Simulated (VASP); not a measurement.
# Geometry relaxation of Rh (part 2 of 3)

Rh (interface cell, 5 atoms in the cell); Kohn-Sham DFT of a periodic cell, PBE, VASP PAW PBE potentials, recommended, no spin polarisation (VASP 6.6.1); cutoff 230 eV, 20×20×8 k-mesh, methfessel-paxton of 0.1 eV. 

Geometry of the input (Å; fractional positions):
```
2.6382  -0.0000  0.0000
-1.3191  2.2848  0.0000
0.0000  0.0000  10.7706
Rh 0.0000  0.0000  0.0000
Rh 0.3333  0.6667  0.2000
Rh 0.6667  0.3333  0.4000
Rh 0.0000  0.0000  0.6000
Rh 0.3333  0.6667  0.8000
```

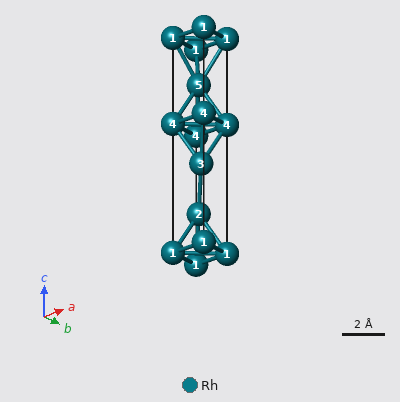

Figure 1. The starting structure (ball-and-stick view of the cell of the calculation, seen at an oblique angle; atoms are numbered from 1 in the order of the input).

**Parts of OUTCAR, continued**
```
   k-points           NKPTS =    319   k-points in BZ     NKDIM =    319   number of bands    NBANDS=     45
   number of dos      NEDOS =    301   number of ions     NIONS =      5
   total plane-waves  NPLWV =  10584
   dimension x,y,z NGX =    14 NGY =   14 NGZ =   54
   dimension x,y,z NGXF=    28 NGYF=   28 NGZF=  108
   ions per type =               5
   NGX,Y,Z   is equivalent  to a cutoff of   8.82,  8.82,  8.34 a.u.
   NGXF,Y,Z  is equivalent  to a cutoff of  17.64, 17.64, 16.67 a.u.
 SYSTEM =  unknown system
   PREC   = accura    normal or accurate (medium, high low for compatibility)
   ISTART =      0    job   : 0-new  1-cont  2-samecut
   ICHARG =      2    charge: 1-file 2-atom 10-const
   ISPIN  =      1    spin polarized calculation?
   LNONCOLLINEAR =      F non collinear calculations
   LSORBIT =      F    spin-orbit coupling
   LASPH  =      T    aspherical Exc in radial PAW
   ENCUT  =  230.0 eV  16.90 Ry    4.11 a.u.   3.26  3.26 13.32*2*pi/ulx,y,z
   NELM   =    120;   NELMIN=  2; NELMDL= -5     # of ELM steps
   EDIFF  = 0.1E-05   stopping-criterion for ELM
   LREAL  =      F    real-space projection
   EDIFFG = -.1E-01   stopping-criterion for IOM
   NSW    =     90    number of steps for IOM
   IBRION =      2    ionic relax: 0-MD 1-quasi-New 2-CG
   NFREE  =      1    steps in history (QN), initial steepest desc. (CG)
   ISIF   =      3    stress and relaxation
   ISYM   =      2    0-nonsym 1-usesym 2-fastsym
   POTIM  = 0.5000    time-step for ionic-motion
   TEBEG  =    0.0;   TEEND  =   0.0 temperature during run
   PSTRESS=    0.0 pullay stress
   NELECT =      75.0000    total number of electrons
   NUPDOWN=      -1.0000    fix difference up-down
   EMIN   =  10.00;   EMAX   =-10.00  energy-range for DOS
   EFERMI =   0.00;   METHOD = LEGACY
   ISMEAR =     1;   SIGMA  =   0.10  broadening in eV -4-tet -1-fermi 0-gaus
   EFERMI_NEDOS =   21; number of points for ismear=-14 and -15
   IALGO  =     38    algorithm
   IMIX   =      4    mixing-type and parameters
     AMIX     =   0.40;   BMIX     =  1.00
     AMIX_MAG =   1.60;   BMIX_MAG =  1.00
  volume/ion in A,a.u.               =      12.98        87.62
  Fermi-wavevector in a.u.,A,eV,Ry     =   1.717758  3.246093 40.146625  2.950694
  Thomas-Fermi vector in A             =   2.794698
   LORBIT       =      0    0 simple, 1 ext, 2 COOP (PROOUT), +10 PAW based schemes
   GGA     = PE    functional components
   LHFCALC =     F    Hartree Fock is set to
   AEXX    =    0.0000 exact exchange contribution
   IVDW    =     0    specifies the selected vdW correction
   LEPSILON=     F    determine dielectric tensor
   LRPA    =     F    only Hartree local field effects (RPA)
 conjugate gradient relaxation of ions
 non-spin polarized calculation
 Methfessel and Paxton  Order N= 1 SIGMA  =   0.10
  energy-cutoff  :      230.00
  volume of cell :       64.92
 maximum number of plane-waves:       536
 NGX is ok and might be reduce to    14
   NGX =  7   NGY =  7   NGZ = 27

--------------------------------------- Ionic step        1  -------------------------------------------

 number of electron      74.9999988 magnetization

 Free energy of the ion-electron system (eV)
  ---------------------------------------------------
  ext. energy  EPLUGINS =         0.00000000
  ---------------------------------------------------
  free energy    TOTEN  =       -35.33834257 eV

  energy without entropy =      -35.33863321  energy(sigma->0) =      -35.33843945

------------------------ aborting loop because EDIFF is reached ----------------------------------------

  FORCE on cell =-STRESS in cart. coord.  units (eV):
  Direction    XX          YY          ZZ          XY          YZ          ZX
  --------------------------------------------------------------------------------------
  -------------------------------------------------------------------------------------
  Total       -3.7628381     -3.7628382     -3.9310580      0.0000000     -0.0000000      0.0000000
  in kB      -92.8595470    -92.8595493    -97.0108856      0.0000002     -0.0000000      0.0000000
  external PRESSURE =     -94.2433273 kB  Pullay stress =       0.0000000 kB

 VOLUME and BASIS-vectors are now :
 -----------------------------------------------------------------------------
  energy-cutoff  :      230.00
  volume of cell :       64.92
      direct lattice vectors                 reciprocal lattice vectors
     2.638243650  0.000000000  0.000000000     0.379040048  0.218838872  0.000000000
    -1.319121830  2.284786050  0.000000000     0.000000000  0.437677742  0.000000000
     0.000000000  0.000000000 10.770580710     0.000000000  0.000000000  0.092845505

 POSITION                                       TOTAL-FORCE (eV/Angst)
 -----------------------------------------------------------------------------------
      0.00000      0.00000      0.00000         0.000000      0.000000      0.135028
     -0.00000      1.52319      2.15412        -0.000000      0.000000      0.014025
      1.31912      0.76159      4.30823        -0.000000      0.000000      0.000000
      0.00000      0.00000      6.46235         0.000000     -0.000000     -0.014025
     -0.00000      1.52319      8.61647         0.000000     -0.000000     -0.135028
 -----------------------------------------------------------------------------------
    total drift:                                0.001281     -0.000738      0.000325

  FREE ENERGIE OF THE ION-ELECTRON SYSTEM (eV)
  ---------------------------------------------------
  free  energy   TOTEN  =       -35.3383425696 eV

  energy  without entropy=      -35.3386332079  energy(sigma->0) =      -35.33843945

--------------------------------------- Ionic step        2  -------------------------------------------

 number of electron      74.9999964 magnetization

------------------------ aborting loop because EDIFF is reached ----------------------------------------

  FORCE on cell =-STRESS in cart. coord.  units (eV):
  Direction    XX          YY          ZZ          XY          YZ          ZX
  --------------------------------------------------------------------------------------
  -------------------------------------------------------------------------------------
  Total        2.0487768      2.0487769     13.7840031     -0.0000000      0.0000000     -0.0000000
  in kB       52.5531216     52.5531229    353.5731121     -0.0000001      0.0000000     -0.0000000
  external PRESSURE =     152.8931188 kB  Pullay stress =       0.0000000 kB

 VOLUME and BASIS-vectors are now :
 -----------------------------------------------------------------------------
  energy-cutoff  :      230.00
  volume of cell :       62.46
      direct lattice vectors                 reciprocal lattice vectors
     2.638243650  0.000000000  0.000000000     0.379040048  0.218838872  0.000000000
    -1.319121830  2.284786050  0.000000000     0.000000000  0.437677742  0.000000000
     0.000000000  0.000000000 10.362064067     0.000000000  0.000000000  0.096505869

 POSITION                                       TOTAL-FORCE (eV/Angst)
 -----------------------------------------------------------------------------------
      0.00000      0.00000      0.00627         0.000000     -0.000000     -0.102007
     -0.00000      1.52319      2.07306         0.000000     -0.000000     -0.043234
      1.31912      0.76159      4.14483         0.000000     -0.000000      0.000000
     -1.31912      2.28479      6.21659        -0.000000     -0.000000      0.043234
     -0.00000      1.52319      8.28339        -0.000000      0.000000      0.102007
 -----------------------------------------------------------------------------------
    total drift:                                0.001266     -0.000732     -0.000078

  FREE ENERGIE OF THE ION-ELECTRON SYSTEM (eV)
  ---------------------------------------------------
  free  energy   TOTEN  =       -35.1438984746 eV

  energy  without entropy=      -35.1446511576  energy(sigma->0) =      -35.14414937

--------------------------------------- Ionic step        3  -------------------------------------------

 number of electron      74.9999977 magnetization

------------------------ aborting loop because EDIFF is reached ----------------------------------------

  FORCE on cell =-STRESS in cart. coord.  units (eV):
  Direction    XX          YY          ZZ          XY          YZ          ZX
  --------------------------------------------------------------------------------------
  -------------------------------------------------------------------------------------
  Total       -2.5625051     -2.5625052     -0.1124767      0.0000000     -0.0000000     -0.0000000
  in kB      -63.7501306    -63.7501322     -2.7982022      0.0000001     -0.0000000     -0.0000000
  external PRESSURE =     -43.4328217 kB  Pullay stress =       0.0000000 kB

 VOLUME and BASIS-vectors are now :
 -----------------------------------------------------------------------------
  energy-cutoff  :      230.00
  volume of cell :       64.40
      direct lattice vectors                 reciprocal lattice vectors
     2.638243650  0.000000000  0.000000000     0.379040048  0.218838872  0.000000000
    -1.319121830  2.284786050  0.000000000     0.000000000  0.437677742  0.000000000
     0.000000000  0.000000000 10.683998183     0.000000000  0.000000000  0.093597919

 POSITION                                       TOTAL-FORCE (eV/Angst)
 -----------------------------------------------------------------------------------
      0.00000      0.00000      0.00117         0.000000      0.000000      0.101302
     -0.00000      1.52319      2.13692         0.000000      0.000000      0.001895
      1.31912      0.76159      4.27360        -0.000000      0.000000     -0.000000
      0.00000      0.00000      6.41028        -0.000000      0.000000     -0.001895
     -0.00000      1.52319      8.54603         0.000000     -0.000000     -0.101302
 -----------------------------------------------------------------------------------
    total drift:                                0.001278     -0.000737      0.000352

  FREE ENERGIE OF THE ION-ELECTRON SYSTEM (eV)
  ---------------------------------------------------
  free  energy   TOTEN  =       -35.3549119479 eV

  energy  without entropy=      -35.3552212512  energy(sigma->0) =      -35.35501505

--------------------------------------- Ionic step        4  -------------------------------------------

 number of electron      74.9999977 magnetization

------------------------ aborting loop because EDIFF is reached ----------------------------------------

  FORCE on cell =-STRESS in cart. coord.  units (eV):
  Direction    XX          YY          ZZ          XY          YZ          ZX
  --------------------------------------------------------------------------------------
  -------------------------------------------------------------------------------------
  Total       -2.5100545     -2.5100546      0.0403029      0.0000000      0.0000000      0.0000000
  in kB      -62.4651168    -62.4651184      1.0029759      0.0000001      0.0000000      0.0000000
  external PRESSURE =     -41.3090864 kB  Pullay stress =       0.0000000 kB

 VOLUME and BASIS-vectors are now :
 -----------------------------------------------------------------------------
  energy-cutoff  :      230.00
  volume of cell :       64.38
      direct lattice vectors                 reciprocal lattice vectors
     2.638243650  0.000000000  0.000000000     0.379040048  0.218838872  0.000000000
    -1.319121830  2.284786050  0.000000000     0.000000000  0.437677742  0.000000000
     0.000000000  0.000000000 10.680602260     0.000000000  0.000000000  0.093627679

 POSITION                                       TOTAL-FORCE (eV/Angst)
 -----------------------------------------------------------------------------------
      0.00000      0.00000      0.00122        -0.000000     -0.000000      0.099689
     -0.00000      1.52319      2.13625         0.000000     -0.000000      0.001229
      1.31912      0.76159      4.27224        -0.000000      0.000000      0.000000
     -1.31912      2.28479      6.40824        -0.000000      0.000000     -0.001229
     -0.00000      1.52319      8.54326         0.000000      0.000000     -0.099689
 -----------------------------------------------------------------------------------
    total drift:                                0.001278     -0.000737      0.000352

  FREE ENERGIE OF THE ION-ELECTRON SYSTEM (eV)
  ---------------------------------------------------
  free  energy   TOTEN  =       -35.3549344325 eV

  energy  without entropy=      -35.3552442619  energy(sigma->0) =      -35.35503771

--------------------------------------- Ionic step        5  -------------------------------------------

 number of electron      74.9999981 magnetization

------------------------ aborting loop because EDIFF is reached ----------------------------------------

  FORCE on cell =-STRESS in cart. coord.  units (eV):
  Direction    XX          YY          ZZ          XY          YZ          ZX
  --------------------------------------------------------------------------------------
  -------------------------------------------------------------------------------------
  Total       -2.5308089     -2.5308090      0.0114722      0.0000000      0.0000000      0.0000000
  in kB      -62.9770130    -62.9770145      0.2854750      0.0000001      0.0000000      0.0000000
  external PRESSURE =     -41.8895175 kB  Pullay stress =       0.0000000 kB

 VOLUME and BASIS-vectors are now :
 -----------------------------------------------------------------------------
  energy-cutoff  :      230.00
  volume of cell :       64.39
      direct lattice vectors                 reciprocal lattice vectors
     2.638243650  0.000000000  0.000000000     0.379040048  0.218838872  0.000000000
    -1.319121830  2.284786050  0.000000000     0.000000000  0.437677742  0.000000000
     0.000000000  0.000000000 10.681381813     0.000000000  0.000000000  0.093620846

 POSITION                                       TOTAL-FORCE (eV/Angst)
 -----------------------------------------------------------------------------------
      1.31912      2.28479      0.00533        -0.000000     -0.000000     -0.005925
     -0.00000      1.52319      2.13646         0.000000     -0.000000      0.029928
      1.31912      0.76159      4.27255        -0.000000     -0.000000      0.000000
      0.00000      0.00000      6.40865        -0.000000     -0.000000     -0.029928
     -0.00000      1.52319      8.53978         0.000000      0.000000      0.005925
 -----------------------------------------------------------------------------------
    total drift:                                0.001278     -0.000737      0.000454
```

(Continued in part 3 of 3.)

Run time: the PBE cell relaxation behind this (5 atoms in its input) took 4.3 min (wall time) on 2 MPI ranks of Intel Xeon 6975P-C (Granite Rapids). The command was `mpirun -np 2 vasp_std > vasp.out`. The host was shared, so the time is rough.

Checking the settings:

There is a fault in the input of the VASP run above. ENCUT = 230 eV lies below the default cutoff (ENMAX) of the Rh_pv potential. An incomplete basis shows most in the stress, where it acts as a false pressure (Pulay stress), and so also in a relaxed cell. The usual choice for stresses is about 1.3 times the largest ENMAX.

The run was repeated with this line in the INCAR, all else as before:

```
ENCUT = 320
```

|  | first run | second run |
| --- | --- | --- |
| relaxed volume per atom (Å³) | 12.88 | 13.53 |
| relaxed length of the third cell vector (Å) | 10.682 | 11.220 |

With the change the relaxed volume per atom grows by 0.65 Å³ (5.0 %). As far as this setting goes, the second run's values are the better ones. But the second run ends far from its input cell, whose plane waves it kept, so it should be relaxed again from there. The other settings and the input cell are as before, and weren't tested. Both runs hold part of the cell fixed (LATTICE_CONSTRAINTS).

Both runs used VASP 6.6.1, the later one in a build with local bug fixes that don't change this comparison. The second took 28 min on one core of an Intel Xeon Platinum 8259CL, on a shared host.
